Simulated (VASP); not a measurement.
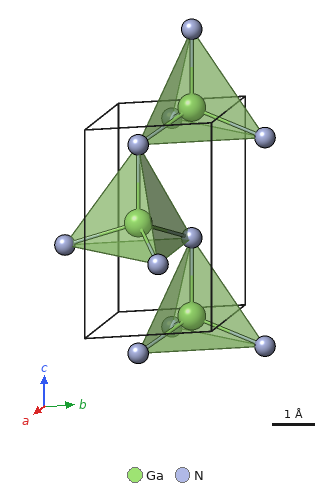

Fig. 1: The input geometry (polyhedral view of the cell of the calculation, seen slightly off an axis; polyhedra are completed across the faces of the cell). An atom can appear more than once, as a periodic image.

**Geometry relaxation of GaN (part 1 of 4)**

The run: geometry relaxation of GaN (4 atoms in the cell). Method and program: Kohn-Sham DFT of a periodic cell, PBE, VASP PAW PBE potentials, recommended, no spin polarisation (VASP 6.6.1).

The structure derives from an entry of the Crystallography Open Database.

## INCAR
```
SYSTEM = GaN
PREC = Accurate
ENCUT = 200
EDIFF = 1E-7
ISMEAR = 0
SIGMA = 0.02
LREAL = .FALSE.
LASPH = .TRUE.
NELM = 60
ALGO = Normal
ISIF = 3
LWAVE = .FALSE.
LCHARG = .FALSE.
GGA = PE
IBRION = 2
NSW = 80
EDIFFG = -0.002
KPAR = 4
```

## KPOINTS
```
regular mesh
0
G
  12 12 6
  0 0 0
```

## POSCAR
```
GaN
1.0
    3.1800000000      0.0000000000      0.0000000000
   -1.5900000000      2.7539607800      0.0000000000
    0.0000000000      0.0000000000      5.1660000000
Ga N
2 2
Direct
    0.3333333300      0.6666666700      0.0000000000
    0.6666666700      0.3333333300      0.5000000000
    0.3333333300      0.6666666700      0.3750000000
    0.6666666700      0.3333333300      0.8750000000
```

Machine: 4 threads of AMD EPYC (Zen 3), 1656 GiB of memory available, shared host.

Launch command:
```bash
cat potpaw_PBE.64/Ga_d/POTCAR potpaw_PBE.64/N/POTCAR > POTCAR
mpirun -np 4 vasp_std > vasp.out
```

## OSZICAR
```
N       E                     dE             d eps       ncg     rms          rms(c)
DAV:   1     0.151960597249E+03    0.15196E+03   -0.11066E+04  3704   0.148E+03
DAV:   2    -0.132882286915E+02   -0.16525E+03   -0.16096E+03  3684   0.307E+02
DAV:   3    -0.254177242695E+02   -0.12129E+02   -0.12073E+02  4046   0.818E+01
DAV:   4    -0.256399651581E+02   -0.22224E+00   -0.22210E+00  4360   0.112E+01
DAV:   5    -0.256430137588E+02   -0.30486E-02   -0.30479E-02  3980   0.106E+00    0.987E+00
DAV:   6    -0.239318694971E+02    0.17111E+01   -0.45506E+00  5866   0.361E+01    0.556E+00
DAV:   7    -0.238729953614E+02    0.58874E-01   -0.61625E-01  4308   0.700E+00    0.312E+00
DAV:   8    -0.238561370239E+02    0.16858E-01   -0.15753E-01  3906   0.544E+00    0.421E-01
DAV:   9    -0.238506651295E+02    0.54719E-02   -0.25611E-02  5114   0.307E+00    0.651E-02
DAV:  10    -0.238510898556E+02   -0.42473E-03   -0.28350E-03  3580   0.378E-01    0.295E-02
DAV:  11    -0.238511645614E+02   -0.74706E-04   -0.20297E-04  4912   0.144E-01    0.302E-02
DAV:  12    -0.238511547209E+02    0.98404E-05   -0.45418E-05  3848   0.547E-02    0.890E-03
DAV:  13    -0.238511553866E+02   -0.66566E-06   -0.32718E-06  4114   0.118E-02    0.281E-03
DAV:  14    -0.238511550306E+02    0.35596E-06   -0.19187E-06  4736   0.347E-02    0.773E-04
DAV:  15    -0.238511550672E+02   -0.36568E-07   -0.18026E-07  2512   0.755E-03
   1 F= -.23851155E+02 E0= -.23851155E+02  d E =-.238512E+02
       N       E                     dE             d eps       ncg     rms          rms(c)
DAV:   1    -0.549668489631E+03   -0.52582E+03   -0.43026E+03  4316   0.111E+03    0.249E+02
DAV:   2    -0.821633327436E+01    0.54145E+03   -0.13143E+03  4258   0.109E+03    0.985E+01
DAV:   3     0.129951387802E+03    0.13817E+03   -0.32561E+02  3850   0.223E+02    0.526E+01
DAV:   4     0.161984357668E+03    0.32033E+02   -0.29828E+01  5818   0.166E+02    0.277E+01
DAV:   5     0.163420788030E+03    0.14364E+01   -0.59591E+00  5926   0.840E+01    0.494E+00
DAV:   6     0.163357536054E+03   -0.63252E-01   -0.22266E+00  3584   0.169E+01    0.138E+00
DAV:   7     0.163392119941E+03    0.34584E-01   -0.16672E-01  5192   0.107E+01    0.152E+00
DAV:   8     0.163387871309E+03   -0.42486E-02   -0.34802E-02  3410   0.203E+00    0.608E-01
DAV:   9     0.163388262290E+03    0.39098E-03   -0.10727E-03  4338   0.354E-01    0.178E-01
DAV:  10     0.163388320193E+03    0.57903E-04   -0.19696E-04  4972   0.203E-01    0.231E-02
DAV:  11     0.163388324713E+03    0.45205E-05   -0.42745E-05  6578   0.167E-01    0.125E-02
DAV:  12     0.163388324442E+03   -0.27132E-06   -0.11568E-05  5276   0.610E-02    0.865E-04
DAV:  13     0.163388324349E+03   -0.93274E-07   -0.93001E-07  3928   0.208E-02
   2 F= 0.16338832E+03 E0= 0.16338836E+03  d E =0.187239E+03
       N       E                     dE             d eps       ncg     rms          rms(c)
DAV:   1    -0.283957322072E+03   -0.44735E+03   -0.11793E+04  3650   0.166E+03    0.920E+01
DAV:   2    -0.149064175885E+03    0.13489E+03   -0.15769E+03  3622   0.300E+02    0.514E+01
DAV:   3    -0.342893728632E+02    0.11477E+03   -0.14825E+02  4076   0.159E+02    0.936E+00
DAV:   4    -0.279731597388E+02    0.63162E+01   -0.16356E+01  4086   0.318E+01    0.279E+00
DAV:   5    -0.269269236615E+02    0.10462E+01   -0.19165E+00  4616   0.156E+01    0.893E-01
DAV:   6    -0.269303561836E+02   -0.34325E-02   -0.75735E-02  4408   0.320E+00    0.442E-01
DAV:   7    -0.269389453188E+02   -0.85891E-02   -0.10305E-02  4638   0.788E-01    0.219E-01
DAV:   8    -0.269235335438E+02    0.15412E-01   -0.13079E-02  4010   0.177E+00    0.292E-02
DAV:   9    -0.269235704615E+02   -0.36918E-04   -0.51506E-04  3578   0.165E-01    0.809E-03
DAV:  10    -0.269235760573E+02   -0.55958E-05   -0.28433E-05  4514   0.122E-01    0.656E-03
DAV:  11    -0.269235739408E+02    0.21165E-05   -0.63507E-06  5776   0.348E-02    0.201E-03
DAV:  12    -0.269235738876E+02    0.53157E-07   -0.93539E-07  4048   0.134E-02
   3 F= -.26923574E+02 E0= -.26923574E+02  d E =-.307242E+01
       N       E                     dE             d eps       ncg     rms          rms(c)
DAV:   1    -0.273346229190E+02   -0.41105E+00   -0.25986E+00  3812   0.357E+01    0.262E+00
DAV:   2    -0.271993724871E+02    0.13525E+00   -0.31278E-01  4628   0.142E+01    0.127E+00
DAV:   3    -0.271553281627E+02    0.44044E-01   -0.54677E-02  4898   0.573E+00    0.221E-01
DAV:   4    -0.271537094121E+02    0.16188E-02   -0.11525E-02  3394   0.928E-01    0.161E-01
DAV:   5    -0.271531329733E+02    0.57644E-03   -0.33199E-04  4956   0.154E-01    0.119E-01
DAV:   6    -0.271526108294E+02    0.52214E-03   -0.38689E-04  4406   0.245E-01    0.154E-02
DAV:   7    -0.271526103452E+02    0.48421E-06   -0.24911E-05  3644   0.359E-02    0.110E-02
DAV:   8    -0.271526105120E+02   -0.16680E-06   -0.19829E-06  4356   0.193E-02    0.243E-03
DAV:   9    -0.271526102182E+02    0.29379E-06   -0.30407E-07  3018   0.152E-02    0.125E-03
DAV:  10    -0.271526102061E+02    0.12036E-07   -0.16583E-07  2408   0.281E-03
   4 F= -.27152610E+02 E0= -.27152610E+02  d E =-.330146E+01
       N       E                     dE             d eps       ncg     rms          rms(c)
DAV:   1    -0.278285888274E+02   -0.67598E+00   -0.72006E+00  3818   0.612E+01    0.447E+00
DAV:   2    -0.274345650221E+02    0.39402E+00   -0.91152E-01  4618   0.264E+01    0.213E+00
DAV:   3    -0.273115826158E+02    0.12298E+00   -0.14506E-01  5026   0.947E+00    0.404E-01
DAV:   4    -0.273064355048E+02    0.51471E-02   -0.33178E-02  3424   0.158E+00    0.263E-01
DAV:   5    -0.273044675186E+02    0.19680E-02   -0.12311E-03  5006   0.302E-01    0.168E-01
DAV:   6    -0.273034132992E+02    0.10542E-02   -0.70725E-04  4666   0.316E-01    0.274E-02
DAV:   7    -0.273034151755E+02   -0.18762E-05   -0.67638E-05  4034   0.737E-02    0.136E-02
DAV:   8    -0.273034143566E+02    0.81882E-06   -0.57155E-06  4222   0.258E-02    0.421E-03
DAV:   9    -0.273034141696E+02    0.18704E-06   -0.26916E-07  3074   0.447E-03    0.112E-03
DAV:  10    -0.273034141595E+02    0.10074E-07   -0.44070E-08  1900   0.211E-03
   5 F= -.27303414E+02 E0= -.27303414E+02  d E =-.345226E+01
       N       E                     dE             d eps       ncg     rms          rms(c)
DAV:   1    -0.273075817958E+02   -0.41676E-02   -0.72307E-02  3896   0.643E+00    0.438E-01
DAV:   2    -0.273037783161E+02    0.38035E-02   -0.85134E-03  4714   0.249E+00    0.213E-01
DAV:   3    -0.273025338563E+02    0.12445E-02   -0.15680E-03  4782   0.105E+00    0.354E-02
DAV:   4    -0.273024937654E+02    0.40091E-04   -0.35893E-04  3374   0.171E-01    0.296E-02
DAV:   5    -0.273024817359E+02    0.12030E-04   -0.71766E-06  5116   0.238E-02    0.245E-02
DAV:   6    -0.273024643425E+02    0.17393E-04   -0.16809E-05  4034   0.568E-02    0.198E-03
DAV:   7    -0.273024642742E+02    0.68296E-07   -0.95139E-07  3448   0.102E-02
   6 F= -.27302464E+02 E0= -.27302464E+02  d E =-.345131E+01
       N       E                     dE             d eps       ncg     rms          rms(c)
DAV:   1    -0.273432610595E+02   -0.40797E-01   -0.51062E+00  4456   0.296E+01    0.198E+00
DAV:   2    -0.272961217635E+02    0.47139E-01   -0.48303E-01  4098   0.115E+01    0.100E+00
DAV:   3    -0.272679798816E+02    0.28142E-01   -0.55095E-02  5806   0.442E+00    0.202E-01
DAV:   4    -0.272673597466E+02    0.62013E-03   -0.11640E-02  3518   0.102E+00    0.101E-01
DAV:   5    -0.272672316655E+02    0.12808E-03   -0.66262E-04  4508   0.256E-01    0.362E-02
DAV:   6    -0.272672253249E+02    0.63405E-05   -0.38873E-05  4276   0.727E-02    0.156E-02
DAV:   7    -0.272672246428E+02    0.68214E-06   -0.98215E-06  4672   0.561E-02    0.340E-03
DAV:   8    -0.272672244248E+02    0.21798E-06   -0.19162E-06  4410   0.267E-02    0.297E-03
DAV:   9    -0.272672243920E+02    0.32806E-07   -0.37808E-07  3378   0.827E-03
   7 F= -.27267224E+02 E0= -.27267224E+02  d E =0.352399E-01
       N       E                     dE             d eps       ncg     rms          rms(c)
DAV:   1    -0.273512885696E+02   -0.84064E-01   -0.27316E+00  4488   0.205E+01    0.149E+00
DAV:   2    -0.273231459580E+02    0.28143E-01   -0.25433E-01  4096   0.854E+00    0.743E-01
DAV:   3    -0.273078908469E+02    0.15255E-01   -0.30673E-02  5846   0.318E+00    0.162E-01
DAV:   4    -0.273075223823E+02    0.36846E-03   -0.65023E-03  3536   0.768E-01    0.510E-02
DAV:   5    -0.273074580962E+02    0.64286E-04   -0.47095E-04  4544   0.221E-01    0.157E-02
DAV:   6    -0.273074577767E+02    0.31942E-06   -0.28853E-05  3782   0.690E-02    0.102E-02
DAV:   7    -0.273074576094E+02    0.16736E-06   -0.27689E-06  4194   0.162E-02    0.761E-03
DAV:   8    -0.273074574187E+02    0.19068E-06   -0.65924E-07  3968   0.226E-02    0.165E-03
DAV:   9    -0.273074574126E+02    0.61327E-08   -0.37925E-07  3240   0.131E-02
   8 F= -.27307457E+02 E0= -.27307457E+02  d E =-.499314E-02
       N       E                     dE             d eps       ncg     rms          rms(c)
DAV:   1    -0.273074615912E+02   -0.41725E-05   -0.13185E-04  4646   0.148E-01    0.102E-02
DAV:   2    -0.273074602530E+02    0.13382E-05   -0.12060E-05  4162   0.590E-02    0.519E-03
DAV:   3    -0.273074595990E+02    0.65404E-06   -0.14367E-06  5524   0.230E-02    0.107E-03
DAV:   4    -0.273074596306E+02   -0.31689E-07   -0.35810E-07  3256   0.571E-03
   9 F= -.27307460E+02 E0= -.27307460E+02  d E =-.499536E-02
       N       E                     dE             d eps       ncg     rms          rms(c)
DAV:   1    -0.273081126643E+02   -0.65307E-03   -0.50758E-02  3732   0.208E+00    0.142E-01
DAV:   2    -0.273079325674E+02    0.18010E-03   -0.23824E-03  4160   0.740E-01    0.772E-02
DAV:   3    -0.273078032223E+02    0.12935E-03   -0.28145E-04  4982   0.226E-01    0.153E-02
DAV:   4    -0.273078027638E+02    0.45844E-06   -0.47957E-05  3580   0.620E-02    0.467E-03
DAV:   5    -0.273078025634E+02    0.20044E-06   -0.25913E-06  4188   0.152E-02    0.199E-03
DAV:   6    -0.273078025187E+02    0.44744E-07   -0.19760E-07  3096   0.451E-03
  10 F= -.27307803E+02 E0= -.27307803E+02  d E =-.342888E-03
       N       E                     dE             d eps       ncg     rms          rms(c)
DAV:   1    -0.273078674666E+02   -0.64903E-04   -0.59773E-03  3726   0.714E-01    0.487E-02
DAV:   2    -0.273078464972E+02    0.20969E-04   -0.28053E-04  4152   0.254E-01    0.265E-02
DAV:   3    -0.273078311026E+02    0.15395E-04   -0.33436E-05  4982   0.781E-02    0.525E-03
DAV:   4    -0.273078310403E+02    0.62348E-07   -0.56836E-06  3580   0.214E-02    0.163E-03
DAV:   5    -0.273078310046E+02    0.35677E-07   -0.28293E-07  3068   0.519E-03
  11 F= -.27307831E+02 E0= -.27307831E+02  d E =-.371374E-03
       N       E                     dE             d eps       ncg     rms          rms(c)
DAV:   1    -0.273089657258E+02   -0.11347E-02   -0.32953E-02  4458   0.287E+00    0.226E-01
DAV:   2    -0.273081817706E+02    0.78396E-03   -0.41930E-03  4396   0.122E+00    0.117E-01
DAV:   3    -0.273078158601E+02    0.36591E-03   -0.60725E-04  5470   0.486E-01    0.233E-02
DAV:   4    -0.273078077881E+02    0.80719E-05   -0.16934E-04  3434   0.125E-01    0.858E-03
DAV:   5    -0.273078066279E+02    0.11602E-05   -0.58251E-06  4860   0.233E-02    0.428E-03
DAV:   6    -0.273078062873E+02    0.34058E-06   -0.77024E-07  3796   0.124E-02    0.144E-03
DAV:   7    -0.273078062568E+02    0.30529E-07   -0.11780E-07  2400   0.498E-03
  12 F= -.27307806E+02 E0= -.27307806E+02  d E =0.247478E-04
       N       E                     dE             d eps       ncg     rms          rms(c)
DAV:   1    -0.273082340765E+02   -0.42779E-03   -0.92823E-03  4468   0.152E+00    0.120E-01
DAV:   2    -0.273080060784E+02    0.22800E-03   -0.11710E-03  4396   0.647E-01    0.623E-02
DAV:   3    -0.273079093945E+02    0.96684E-04   -0.17031E-04  5494   0.258E-01    0.124E-02
DAV:   4    -0.273079090186E+02    0.37590E-06   -0.47508E-05  3434   0.665E-02    0.444E-03
DAV:   5    -0.273079089261E+02    0.92569E-07   -0.16507E-06  4828   0.123E-02    0.221E-03
DAV:   6    -0.273079089547E+02   -0.28635E-07   -0.19421E-07  2692   0.635E-03
  13 F= -.27307909E+02 E0= -.27307909E+02  d E =-.779501E-04
       N       E                     dE             d eps       ncg     rms          rms(c)
DAV:   1    -0.273079090616E+02   -0.13550E-06   -0.30375E-06  4622   0.288E-02    0.213E-03
DAV:   2    -0.273079090581E+02    0.34534E-08   -0.36483E-07  2790   0.115E-02
  14 F= -.27307909E+02 E0= -.27307909E+02  d E =-.780535E-04
       N       E                     dE             d eps       ncg     rms          rms(c)
DAV:   1    -0.273079138571E+02   -0.47955E-05   -0.19126E-04  4184   0.160E-01    0.141E-02
DAV:   2    -0.273079110201E+02    0.28369E-05   -0.15190E-05  4328   0.685E-02    0.772E-03
DAV:   3    -0.273079094659E+02    0.15542E-05   -0.28014E-06  5308   0.259E-02    0.137E-03
DAV:   4    -0.273079094669E+02   -0.10541E-08   -0.52650E-07  3390   0.667E-03
  15 F= -.27307909E+02 E0= -.27307909E+02  d E =-.408837E-06
       N       E                     dE             d eps       ncg     rms          rms(c)
DAV:   1    -0.273079102687E+02   -0.80278E-06   -0.27361E-05  4140   0.597E-02    0.523E-03
DAV:   2    -0.273079097820E+02    0.48669E-06   -0.21668E-06  4296   0.261E-02    0.286E-03
DAV:   3    -0.273079095782E+02    0.20382E-06   -0.33553E-07  3256   0.958E-03    0.510E-04
DAV:   4    -0.273079095833E+02   -0.51714E-08   -0.12702E-07  1804   0.357E-03
  16 F= -.27307910E+02 E0= -.27307910E+02  d E =-.525222E-06
       N       E                     dE             d eps       ncg     rms          rms(c)
DAV:   1    -0.273079102726E+02   -0.69446E-06   -0.12705E-04  4592   0.134E-01    0.740E-03
DAV:   2    -0.273079096304E+02    0.64222E-06   -0.79343E-06  4510   0.468E-02    0.349E-03
DAV:   3    -0.273079095181E+02    0.11235E-06   -0.61893E-07  4300   0.157E-02    0.798E-04
DAV:   4    -0.273079095837E+02   -0.65612E-07   -0.21899E-07  2748   0.407E-03
  17 F= -.27307910E+02 E0= -.27307910E+02  d E =-.334694E-09
       N       E                     dE             d eps       ncg     rms          rms(c)
DAV:   1    -0.273079102149E+02   -0.69689E-06   -0.42393E-05  4612   0.770E-02    0.423E-03
DAV:   2    -0.273079101387E+02    0.76207E-07   -0.26525E-06  4458   0.271E-02    0.200E-03
DAV:   3    -0.273079099208E+02    0.21791E-06   -0.15780E-07  2388   0.899E-03    0.457E-04
DAV:   4    -0.273079098745E+02    0.46339E-07   -0.11974E-07  1750   0.333E-03
  18 F= -.27307910E+02 E0= -.27307910E+02  d E =-.291151E-06
```

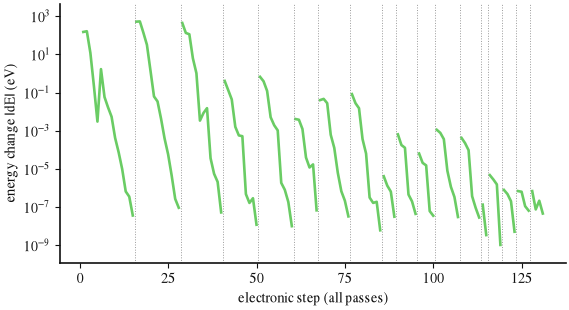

Fig. 2: Convergence of the self-consistent field: energy change |dE| against the electronic step. Each stretch between dotted lines is the SCF of one geometry step of a relaxation. The 18 ionic steps take 2 to 15 electronic steps each. The density is held fixed in the first few steps, and dE rises again when its update begins.

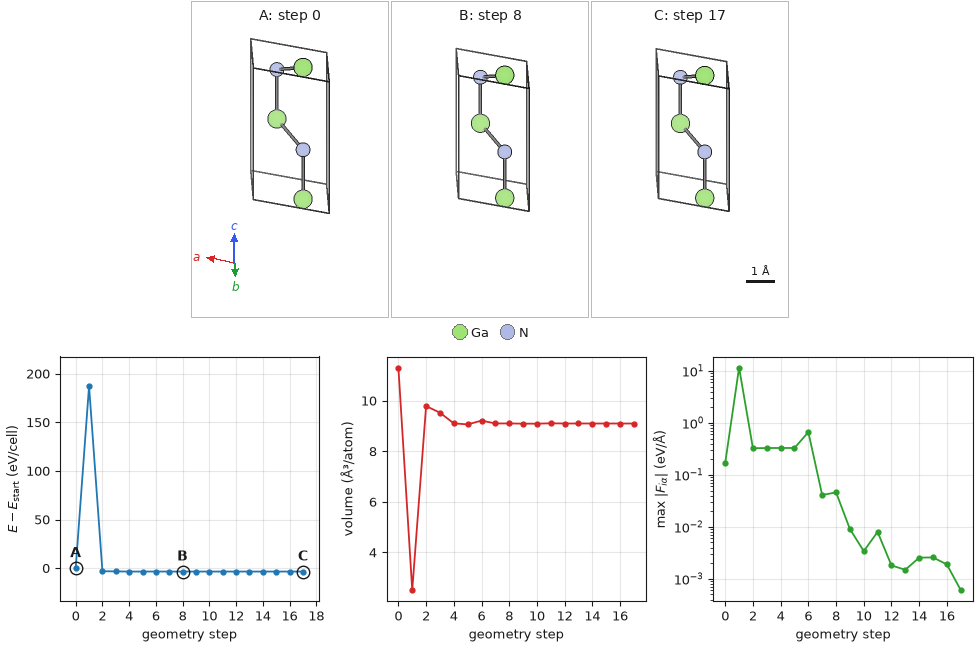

Fig. 3: Frames of the relaxation (ball-and-stick view of the cell of the calculation, seen at an oblique angle) above the curves, on which the letters mark them (steps are counted from 0).

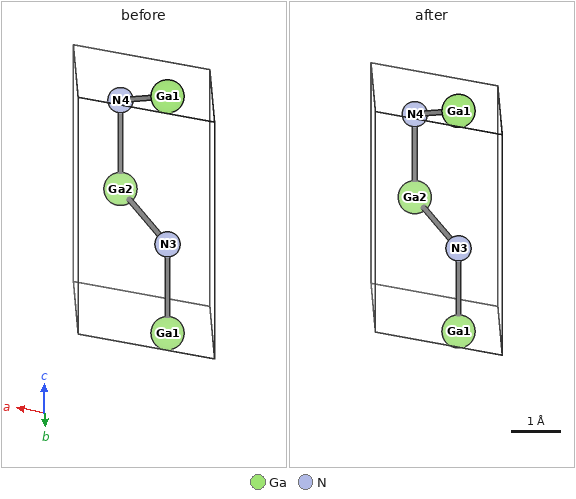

Fig. 4: Before (left) and after (right) the relaxation, at one scale (ball-and-stick view of the cell of the calculation, seen at an oblique angle). The atoms keep their places relative to the cell (all moves are under 0.005 Å). Cell: a = b 3.180 → 2.956 Å (−7.1 %), c 5.166 → 4.812 Å (−6.9 %). Volume −19.5 %. Among the contacts that change: Ga1–N4 1.946 → 1.807 Å, Ga1–N3 1.937 → 1.811 Å. The space group stays P6_3mc (No. 186). The energy falls by 3.457 eV per cell of the calculation in 17 geometry steps. The largest force component goes from 0.17 to 0.00061 eV/Å. (Atoms are counted from 1 in the order of the input.)

## Parts of OUTCAR
```
SYSTEM = GaN
   PREC = Accurate
   ENCUT = 200
   EDIFF = 1E-7
   ISMEAR = 0
   LREAL = .FALSE.
   LASPH = .TRUE.
   NELM = 60
   ISIF = 3
   GGA = PE
   IBRION = 2
   NSW = 80
   EDIFFG = -0.002

 ion  position               nearest neighbor table
   1  0.333  0.667  0.000-   3 1.94   4 1.95   4 1.95   4 1.95
   2  0.667  0.333  0.500-   4 1.94   3 1.95   3 1.95   3 1.95
   3  0.333  0.667  0.375-   1 1.94   2 1.95   2 1.95   2 1.95
   4  0.667  0.333  0.875-   2 1.94   1 1.95   1 1.95   1 1.95

  LATTYP: Found a hexagonal cell.
 ALAT       =     3.1800000000
 C/A-ratio  =     1.6245283019

  Lattice vectors:

 A1 = (   3.1800000000,   0.0000000000,   0.0000000000)
 A2 = (  -1.5900000000,   2.7539607800,   0.0000000000)
 A3 = (   0.0000000000,   0.0000000000,   5.1660000000)

Analysis of symmetry for initial positions (statically):
=====================================================================
 Subroutine PRICEL returns:
 Original cell was already a primitive cell.

 Routine SETGRP: Setting up the symmetry group for a
 hexagonal supercell.

 Subroutine GETGRP returns: Found 12 space group operations
 (whereof  6 operations were pure point group operations)
 out of a pool of 24 trial point group operations.

The static configuration has the point symmetry C_3v.
 The point group associated with its full space group is C_6v.

Analysis of symmetry for dynamics (positions and initial velocities):
=====================================================================
 Subroutine PRICEL returns:
 Original cell was already a primitive cell.

 Routine SETGRP: Setting up the symmetry group for a
 hexagonal supercell.

 Subroutine GETGRP returns: Found 12 space group operations
 (whereof  6 operations were pure point group operations)
 out of a pool of 24 trial point group operations.

The dynamic configuration has the point symmetry C_3v.
 The point group associated with its full space group is C_6v.

 Subroutine INISYM returns: Found 12 space group operations
 (whereof  6 operations are pure point group operations),
 and found     1 'primitive' translations

----------------------------------------------------------------------------------------

                                     Primitive cell

  volume of cell :      45.2417
```

Cost: the PBE cell relaxation behind this (4 atoms in its input) took 60 s of wall time on 4 MPI ranks of AMD EPYC 7R13 (Zen 3). The machine was shared, so the time is rough.

A second look at the settings:

A setting needs another look in the VASP run above. ENCUT = 200 eV lies below the default cutoff (ENMAX) of the N potential. An incomplete basis shows most in the stress, where it acts as a false pressure (Pulay stress), and so also in a relaxed cell. The usual choice for stresses is about 1.3 times the largest ENMAX.

The run was repeated with this line in the INCAR, all else as before:

```
ENCUT = 520
```

|  | first run | second run |
| --- | --- | --- |
| relaxed volume per atom (Å³) | 9.10 | 11.76 |
| relaxed length of the first cell vector (Å) | 2.956 | 3.219 |
| relaxed length of the third cell vector (Å) | 4.812 | 5.244 |
| gap on the k mesh (eV) | 2.96 | 1.71 |

With the change the relaxed volume per atom grows by 2.66 Å³ (29 %) and the gap falls by 1.25 eV. As far as this setting goes, the second run's values are the better ones. The other settings and the input cell are as before, and weren't tested.

Both runs used VASP 6.6.1, the later one in a build with local bug fixes that don't change this comparison. The second took 149 s on one core of an Intel Xeon 6975P-C, on a shared host.
